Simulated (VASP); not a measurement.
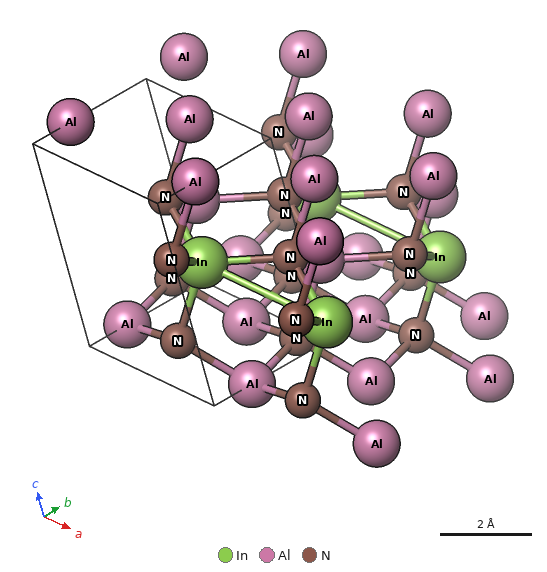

Crystalline Al3InN4 (a generated structure, set up in Cm), before the relaxation. Style: ball-and-stick. Shown: the cell of the calculation, repeated 2 × 2 × 1 with one cell outlined, slightly off an axis.

The run lets cell and atoms move.

Level of theory: VASP 6.6.1, Kohn-Sham DFT of a periodic cell, LDA, VASP PAW LDA potentials, recommended.

The input:
```
  PREC = Accurate
  ENCUT = 300
  EDIFF = 1E-6
  ISMEAR = 0
  SIGMA = 0.02
  LREAL = False
  LASPH = True
  NELM = 60
  ALGO = Normal
  ISIF = 3
  LWAVE = False
  LCHARG = False
  GGA = CA
  IBRION = 2
  NSW = 40
  EDIFFG = -0.01
  KPAR = 2
```

Command:
```bash
cat potpaw_LDA.64/In_d/POTCAR potpaw_LDA.64/Al/POTCAR potpaw_LDA.64/N/POTCAR > POTCAR
mpirun -np 2 vasp_std > vasp.out
```

The structure:
```
CELL_PARAMETERS angstrom
-3.23611 0.00000 0.00000
0.00000 5.60511 0.00000
1.61806 -2.80255 -5.18938
ATOMIC_POSITIONS crystal
In 0.75036 0.41702 0.50071
Al 0.25036 0.91702 0.50071
Al 0.00036 0.33369 0.00071
Al 0.50036 0.83369 0.00071
N 0.55964 0.22631 0.11929
N 0.05964 0.72631 0.11929
N 0.80964 0.14298 0.61929
N 0.30964 0.64298 0.61929
```

### What does the optimiser find from here?

The energy falls by 221 meV per atom in 22 geometry steps. The largest force component goes from 3.9 to 0.0094 eV/Å. The pressure goes from −20.70 to −0.01 GPa. The atom that moves furthest relative to the cell is an N atom (0.22 Å roughly along [1 3 2]). By element the largest moves are N 0.22 Å, Al 0.07 Å, In 0.04 Å. The drawn cell changes as follows: a 3.236 → 3.112 Å (−3.8 %), b 5.605 → 5.404 Å (−3.6 %), c 6.116 → 5.914 Å (−3.3 %), α 117.3° → 116.8°; the volume changes by −9.9 %. Among the contacts that change: Al–N 1.979 → 1.819 Å, Al–N 1.967 → 1.810 Å, In–In 3.236 → 3.112 Å, Al–N 1.967 → 1.845 Å. Bond angles that change, for instance: N–Al–N 108.2° → 97.3°, Al–N–Al 108.2° → 119.0°, In–N–In 110.7° → 100.6°. The space group stays Cm (No. 8). It ran on 2 threads of Intel(R) Xeon(R) Platinum 8488C (Sapphire Rapids) (shared host).

History of the run:

| step | E − E(0), meV/atom | largest force component, eV/Å | pressure, GPa | volume, Å³/atom |
| --- | --- | --- | --- | --- |
| 0 | 0.00 | 3.9096 | -20.70 | 11.766 |
| 1 | -37.79 | 1.8399 | 45.55 | 9.363 |
| 2 | -189.11 | 1.8965 | 7.61 | 10.409 |
| 3 | -189.41 | 1.7752 | 9.04 | 10.358 |
| 4 | -195.18 | 1.9171 | -5.64 | 10.827 |
| 5 | -215.28 | 0.5169 | 0.66 | 10.598 |
| 6 | -216.94 | 0.4280 | -1.40 | 10.666 |
| 7 | -217.09 | 0.2948 | -0.96 | 10.651 |
| 8 | -218.64 | 0.2575 | 0.22 | 10.605 |
| 9 | -218.99 | 0.3233 | 1.14 | 10.569 |
| 10 | -219.94 | 0.1626 | 0.03 | 10.608 |
| 11 | -219.99 | 0.1199 | -0.27 | 10.618 |
| 12 | -220.20 | 0.0616 | 0.00 | 10.608 |
| 13 | -220.22 | 0.0724 | 0.11 | 10.604 |
| 14 | -220.38 | 0.0608 | 0.09 | 10.603 |
| 15 | -220.40 | 0.0799 | 0.08 | 10.603 |
| 16 | -220.46 | 0.0292 | -0.10 | 10.608 |
| 17 | -220.46 | 0.0319 | -0.14 | 10.610 |
| 18 | -220.49 | 0.0307 | 0.10 | 10.601 |
| 19 | -220.50 | 0.0311 | 0.23 | 10.596 |
| 20 | -220.52 | 0.0235 | 0.12 | 10.600 |
| 21 | -220.53 | 0.0251 | -0.04 | 10.606 |
| 22 | -220.54 | 0.0094 | -0.01 | 10.605 |

The end point in the same view:

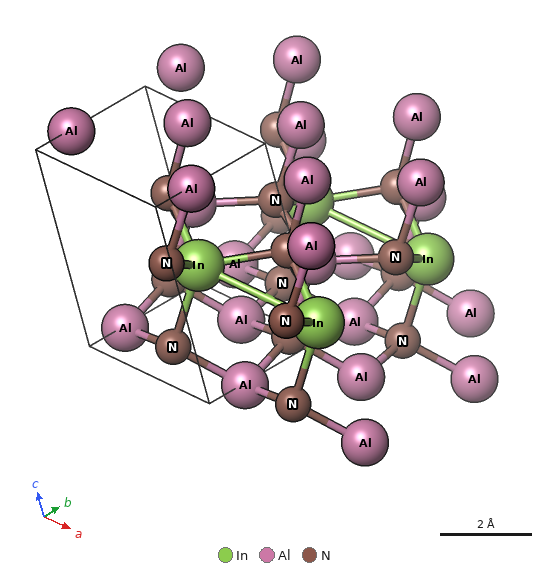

The LDA cell relaxation behind this (8 atoms in its input) took 4.7 min of wall time on 2 MPI ranks of Intel Xeon Platinum 8488C (Sapphire Rapids). The machine was shared, so the time is rough.

A second look at the settings:

A setting needs another look in the VASP run above. ENCUT = 300 eV lies below the default cutoff (ENMAX) of the N potential. An incomplete basis shows most in the stress, where it acts as a false pressure (Pulay stress), and so also in a relaxed cell. The usual choice for stresses is about 1.3 times the largest ENMAX.

So the calculation was run again with this line in the INCAR, all else as before:

```
ENCUT = 520
```

|  | first run | second run |
| --- | --- | --- |
| relaxed volume per atom (Å³) | 10.60 | 11.38 |
| relaxed length of the first cell vector (Å) | 3.112 | 3.183 |
| relaxed length of the second cell vector (Å) | 5.404 | 5.532 |
| relaxed length of the third cell vector (Å) | 5.914 | 6.060 |
| gap on the k mesh (eV) | 2.71 | 2.40 |

With the change the relaxed volume per atom grows by 0.78 Å³ (7.4 %) and the gap falls by 0.31 eV. As far as this setting goes, the second run's values are the better ones. The other settings and the input cell are as before, and weren't tested. The table's cell vectors are those of the input file, which needn't be the axes named or drawn above.

Both runs used VASP 6.6.1, the later one in a build with local bug fixes that don't change this comparison. The second took 22 min on one core of an Intel Xeon Platinum 8375C, on a shared host.
